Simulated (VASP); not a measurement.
Run report: Mo, geometry relaxation (part 2 of 2)

Continued. System: Mo (Im-3m, 1 atom in the cell). Method: Kohn-Sham DFT of a periodic cell, PBE, VASP PAW PBE potentials, recommended, no spin polarisation (VASP 6.6.1); cutoff 200 eV, 18×18×18 k-mesh, Gaussian smearing of 0.1 eV. The structure derives from an entry of the Crystallography Open Database.

Geometry of the input (Å; fractional positions):
```
-1.4997  1.4997  1.4997
1.4997  -1.4997  1.4997
1.4997  1.4997  -1.4997
Mo 0.0000  0.0000  0.0000
```

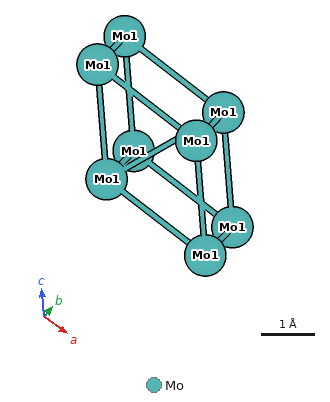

Fig. 1: The geometry at step 2, counting from 0 (ball-and-stick view of the cell of the calculation, seen slightly off an axis; atoms are numbered from 1 in the order of the input).

Parts of OUTCAR, continued
```
 Free energy of the ion-electron system (eV)
  ---------------------------------------------------
  ext. energy  EPLUGINS =         0.00000000
  ---------------------------------------------------
  free energy    TOTEN  =       -10.32114956 eV

  energy without entropy =      -10.31850573  energy(sigma->0) =      -10.31982765

------------------------ aborting loop because EDIFF is reached ----------------------------------------

  FORCE on cell =-STRESS in cart. coord.  units (eV):
  Direction    XX          YY          ZZ          XY          YZ          ZX
  --------------------------------------------------------------------------------------
  -------------------------------------------------------------------------------------
  Total       -2.8088724     -2.8088724     -2.8088724      0.0000000     -0.0000000      0.0000000
  in kB     -333.5468984   -333.5468984   -333.5468984      0.0000000     -0.0000000      0.0000000
  external PRESSURE =    -553.5468984 kB  Pullay stress =     220.0000000 kB

 VOLUME and BASIS-vectors are now :
 -----------------------------------------------------------------------------
  energy-cutoff  :      200.00
  volume of cell :       13.49
      direct lattice vectors                 reciprocal lattice vectors
    -1.499714410  1.499714410  1.499714410     0.000000000  0.333396810  0.333396810
     1.499714410 -1.499714410  1.499714410     0.333396810  0.000000000  0.333396810
     1.499714410  1.499714410 -1.499714410     0.333396810  0.333396810  0.000000000

 POSITION                                       TOTAL-FORCE (eV/Angst)
 -----------------------------------------------------------------------------------
      0.00000      0.00000      0.00000        -0.000000      0.000000      0.000000
 -----------------------------------------------------------------------------------
    total drift:                               -0.000000      0.000000     -0.000000

  FREE ENERGIE OF THE ION-ELECTRON SYSTEM (eV)
  ---------------------------------------------------
  free  energy   TOTEN  =       -10.3211495632 eV

  energy  without entropy=      -10.3185057305  energy(sigma->0) =      -10.31982765

  enthalpy is  TOTEN    =        -8.4684807834 eV   P V=        1.8526687798

--------------------------------------- Ionic step        2  -------------------------------------------

 number of electron      13.9999989 magnetization

------------------------ aborting loop because EDIFF is reached ----------------------------------------

  FORCE on cell =-STRESS in cart. coord.  units (eV):
  Direction    XX          YY          ZZ          XY          YZ          ZX
  --------------------------------------------------------------------------------------
  -------------------------------------------------------------------------------------
  Total       55.9309511     55.9309511     55.9309511     -0.0000000     -0.0000000     -0.0000000
  in kB    14261.9489209  14261.9489209  14261.9489209     -0.0000000     -0.0000000     -0.0000000
  external PRESSURE =   14041.9489209 kB  Pullay stress =     220.0000000 kB

 VOLUME and BASIS-vectors are now :
 -----------------------------------------------------------------------------
  energy-cutoff  :      200.00
  volume of cell :        6.28
      direct lattice vectors                 reciprocal lattice vectors
    -1.162450958  1.162450958  1.162450958     0.000000000  0.430125673  0.430125673
     1.162450958 -1.162450958  1.162450958     0.430125673  0.000000000  0.430125673
     1.162450958  1.162450958 -1.162450958     0.430125673  0.430125673  0.000000000

 POSITION                                       TOTAL-FORCE (eV/Angst)
 -----------------------------------------------------------------------------------
      1.16245      1.16245     -1.16245         0.000000     -0.000000      0.000000
 -----------------------------------------------------------------------------------
    total drift:                                0.000000      0.000000     -0.000000

  FREE ENERGIE OF THE ION-ELECTRON SYSTEM (eV)
  ---------------------------------------------------
  free  energy   TOTEN  =         8.4545553366 eV

  energy  without entropy=        8.4566137583  energy(sigma->0) =        8.45558455

  enthalpy is  TOTEN    =         9.3173272700 eV   P V=        0.8627719334

--------------------------------------- Ionic step        3  -------------------------------------------

 number of electron      14.0000011 magnetization

------------------------ aborting loop because EDIFF is reached ----------------------------------------

  FORCE on cell =-STRESS in cart. coord.  units (eV):
  Direction    XX          YY          ZZ          XY          YZ          ZX
  --------------------------------------------------------------------------------------
  -------------------------------------------------------------------------------------
  Total        0.9039071      0.9039071      0.9039071     -0.0000000      0.0000000     -0.0000000
  in kB      112.6021470    112.6021470    112.6021470     -0.0000000      0.0000000     -0.0000000
  external PRESSURE =    -107.3978530 kB  Pullay stress =     220.0000000 kB

 VOLUME and BASIS-vectors are now :
 -----------------------------------------------------------------------------
  energy-cutoff  :      200.00
  volume of cell :       12.86
      direct lattice vectors                 reciprocal lattice vectors
    -1.475964487  1.475964487  1.475964487     0.000000000  0.338761538  0.338761538
     1.475964487 -1.475964487  1.475964487     0.338761538  0.000000000  0.338761538
     1.475964487  1.475964487 -1.475964487     0.338761538  0.338761538  0.000000000

 POSITION                                       TOTAL-FORCE (eV/Angst)
 -----------------------------------------------------------------------------------
     -1.47596      1.47596      1.47596        -0.000000      0.000000     -0.000000
 -----------------------------------------------------------------------------------
    total drift:                               -0.000000     -0.000000      0.000000

  FREE ENERGIE OF THE ION-ELECTRON SYSTEM (eV)
  ---------------------------------------------------
  free  energy   TOTEN  =       -10.3658099333 eV

  energy  without entropy=      -10.3625691147  energy(sigma->0) =      -10.36418952

  enthalpy is  TOTEN    =        -8.5997728704 eV   P V=        1.7660370629

--------------------------------------- Ionic step        4  -------------------------------------------

 number of electron      13.9999999 magnetization

------------------------ aborting loop because EDIFF is reached ----------------------------------------

  FORCE on cell =-STRESS in cart. coord.  units (eV):
  Direction    XX          YY          ZZ          XY          YZ          ZX
  --------------------------------------------------------------------------------------
  -------------------------------------------------------------------------------------
  Total        1.6350206      1.6350206      1.6350206     -0.0000000      0.0000000      0.0000000
  in kB      205.6927556    205.6927556    205.6927556     -0.0000000      0.0000000      0.0000000
  external PRESSURE =     -14.3072444 kB  Pullay stress =     220.0000000 kB

 VOLUME and BASIS-vectors are now :
 -----------------------------------------------------------------------------
  energy-cutoff  :      200.00
  volume of cell :       12.74
      direct lattice vectors                 reciprocal lattice vectors
    -1.471131876  1.471131876  1.471131876     0.000000000  0.339874357  0.339874357
     1.471131876 -1.471131876  1.471131876     0.339874357  0.000000000  0.339874357
     1.471131876  1.471131876 -1.471131876     0.339874357  0.339874357  0.000000000

 POSITION                                       TOTAL-FORCE (eV/Angst)
 -----------------------------------------------------------------------------------
      1.47113      1.47113     -1.47113         0.000000     -0.000000     -0.000000
 -----------------------------------------------------------------------------------
    total drift:                                0.000000      0.000000     -0.000000

  FREE ENERGIE OF THE ION-ELECTRON SYSTEM (eV)
  ---------------------------------------------------
  free  energy   TOTEN  =       -10.3533212840 eV

  energy  without entropy=      -10.3498314975  energy(sigma->0) =      -10.35157639

  enthalpy is  TOTEN    =        -8.6045745882 eV   P V=        1.7487466958

--------------------------------------- Ionic step        5  -------------------------------------------

 number of electron      13.9999997 magnetization

 Free energy of the ion-electron system (eV)
  ---------------------------------------------------
  ext. energy  EPLUGINS =         0.00000000
  ---------------------------------------------------
  free energy    TOTEN  =       -10.35079676 eV

  energy without entropy =      -10.34726512  energy(sigma->0) =      -10.34903094

 E-fermi :  16.2897     XC(G=0): -14.5911

 val. band max:       16.2668834690   @ k =  -0.3333   0.3889   0.2778
 cond. band min:      16.3153224522   @ k =  -0.4444   0.5000   0.0556
 fundamental gap:      0.0484389832
 Fermi energy:        16.2896583111

 k-point     1 :       0.0000    0.0000    0.0000
  band No.  band energies     occupation
      1     -45.3843      2.00000
      2     -17.8558      2.00000
      3     -17.8558      2.00000
      4     -17.8558      2.00000
      5       8.4772      2.00000
      6      14.3822      2.00000
      7      14.3822      2.00000
      8      14.3822      2.00000
      9      18.1929      0.00000
     10      18.1929      0.00000
     11      31.3548      0.00000

 k-point     2 :       0.0556    0.0000    0.0000
  band No.  band energies     occupation
      1     -45.3676      2.00000
      2     -17.9727      2.00000
      3     -17.8976      2.00000
      4     -17.8560      2.00000
      5       8.6522      2.00000
      6      14.2759      2.00000
      7      14.3561      2.00000
      8      14.5307      2.00000
      9      18.0206      0.00000
     10      18.1932      0.00000
     11      31.5044      0.00000

 k-point     3 :       0.1111    0.0000    0.0000
  band No.  band energies     occupation
      1     -45.3189      2.00000
      2     -18.2079      2.00000
      3     -17.9665      2.00000
      4     -17.8566      2.00000
      5       9.1390      2.00000
      6      13.9833      2.00000
      7      14.2899      2.00000
      8      15.0316      2.00000
      9      17.6586      0.00000
     10      18.2037      0.00000
     11      31.8879      0.00000

 k-point     4 :       0.1667    0.0000    0.0000
  band No.  band energies     occupation
      1     -45.2434      2.00000
      2     -18.5501      2.00000
      3     -18.0661      2.00000
      4     -17.8570      2.00000
      5       9.8035      2.00000
      6      13.5687      2.00000
      7      14.1834      2.00000
      8      15.8464      2.00000
      9      17.4087      0.00000
     10      18.2475      0.00000
     11      32.2760      0.00000

 k-point     5 :       0.2222    0.0000    0.0000
  band No.  band energies     occupation
      1     -45.1493      2.00000
      2     -19.0341      2.00000
      3     -18.1900      2.00000
      4     -17.8604      2.00000
      5      10.3422      2.00000
      6      13.1043      2.00000
      7      14.2266      2.00000
      8      16.9299      0.00000
      9      17.4374      0.00000
     10      18.3394      0.00000
     11      32.2516      0.00000

 [... the levels of 18 k-points are left out ...]

 k-point    24 :       0.3889    0.1111    0.0000
  band No.  band energies     occupation
      1     -44.7983      2.00000
      2     -20.3018      2.00000
      3     -18.7561      2.00000
      4     -17.9873      2.00000
      5      10.0895      2.00000
      6      11.9311      2.00000
      7      16.6574      0.00000
      8      18.2336      0.00000
      9      19.8644      0.00000
     10      23.3360      0.00000
     11      29.7102      0.00000

 [... further k-points ...]

------------------------ aborting loop because EDIFF is reached ----------------------------------------

  FORCE on cell =-STRESS in cart. coord.  units (eV):
  Direction    XX          YY          ZZ          XY          YZ          ZX
  --------------------------------------------------------------------------------------
  -------------------------------------------------------------------------------------
  Total        1.7454850      1.7454850      1.7454850     -0.0000000     -0.0000000      0.0000000
  in kB      219.9181567    219.9181567    219.9181567     -0.0000000     -0.0000000      0.0000000
  external PRESSURE =      -0.0818433 kB  Pullay stress =     220.0000000 kB

 VOLUME and BASIS-vectors are now :
 -----------------------------------------------------------------------------
  energy-cutoff  :      200.00
  volume of cell :       12.72
      direct lattice vectors                 reciprocal lattice vectors
    -1.470399034  1.470399034  1.470399034     0.000000000  0.340043749  0.340043749
     1.470399034 -1.470399034  1.470399034     0.340043749  0.000000000  0.340043749
     1.470399034  1.470399034 -1.470399034     0.340043749  0.340043749  0.000000000

 POSITION                                       TOTAL-FORCE (eV/Angst)
 -----------------------------------------------------------------------------------
     -0.00000      0.00000      0.00000        -0.000000     -0.000000      0.000000
 -----------------------------------------------------------------------------------
    total drift:                               -0.000000      0.000000     -0.000000

  FREE ENERGIE OF THE ION-ELECTRON SYSTEM (eV)
  ---------------------------------------------------
  free  energy   TOTEN  =       -10.3507967561 eV

  energy  without entropy=      -10.3472651229  energy(sigma->0) =      -10.34903094

  enthalpy is  TOTEN    =        -8.6046621629 eV   P V=        1.7461345931

 reached required accuracy - stopping structural energy minimisation
```

CONTCAR
```
Mo
   1.00000000000000
    -1.4703990344716391    1.4703990344716391    1.4703990344716391
     1.4703990344716391   -1.4703990344716391    1.4703990344716391
     1.4703990344716391    1.4703990344716391   -1.4703990344716391
  Mo
     1
Direct
     0.0000000000000000    0.0000000000000000    0.0000000000000000

  0.00000000E+00  0.00000000E+00  0.00000000E+00
```

Trajectory as extended XYZ (Å, eV, eV/Å), 5 frames, from step=0 to step=4
```
1
Lattice="-1.4997 1.4997 1.4997 1.4997 -1.4997 1.4997 1.4997 1.4997 -1.4997" Properties=species:S:1:pos:R:3:forces:R:3 step=0 energy=-10.32115
Mo    0.0000    0.0000    0.0000    0.0000   0.0000   0.0000
1
Lattice="-1.1625 1.1625 1.1625 1.1625 -1.1625 1.1625 1.1625 1.1625 -1.1625" Properties=species:S:1:pos:R:3:forces:R:3 step=1 energy=8.45455
Mo    1.1625    1.1625   -1.1625    0.0000   0.0000   0.0000
1
Lattice="-1.4760 1.4760 1.4760 1.4760 -1.4760 1.4760 1.4760 1.4760 -1.4760" Properties=species:S:1:pos:R:3:forces:R:3 step=2 energy=-10.36581
Mo   -1.4760    1.4760    1.4760    0.0000   0.0000   0.0000
1
Lattice="-1.4711 1.4711 1.4711 1.4711 -1.4711 1.4711 1.4711 1.4711 -1.4711" Properties=species:S:1:pos:R:3:forces:R:3 step=3 energy=-10.35332
Mo    1.4711    1.4711   -1.4711    0.0000   0.0000   0.0000
1
Lattice="-1.4704 1.4704 1.4704 1.4704 -1.4704 1.4704 1.4704 1.4704 -1.4704" Properties=species:S:1:pos:R:3:forces:R:3 step=4 energy=-10.35080
Mo    0.0000    0.0000    0.0000    0.0000   0.0000   0.0000
```

Timing: the PBE cell relaxation behind this took 11 s on one MPI rank of Intel Xeon 6975P-C (Granite Rapids). The command was `mpirun -np 1 vasp_std > vasp.out`. The host was shared with other jobs, which can slow a run.

Follow-up:

There is a fault in the input of the VASP run above. ENCUT = 200 eV lies below the default cutoff (ENMAX) of the Mo_sv potential. An incomplete basis shows most in the stress, where it acts as a false pressure (Pulay stress), and so also in a relaxed cell. The usual choice for stresses is about 1.3 times the largest ENMAX.

So the calculation was run again with this line in the INCAR, and nothing else changed:

```
ENCUT = 320
```

|  | first run | second run |
| --- | --- | --- |
| relaxed volume per atom (Å³) | 12.72 | 14.69 |
| relaxed length of the first cell vector (Å) | 2.547 | 2.672 |

With the change the relaxed volume per atom grows by 1.97 Å³ (15 %). As far as this setting goes, the second run's values are the better ones. The other settings and the input cell are as before, and weren't tested.

Both runs used VASP 6.6.1, the later one in a build with local bug fixes that don't change this comparison. The second took 48 s on one core of an Intel Xeon 6975P-C, on a shared host.
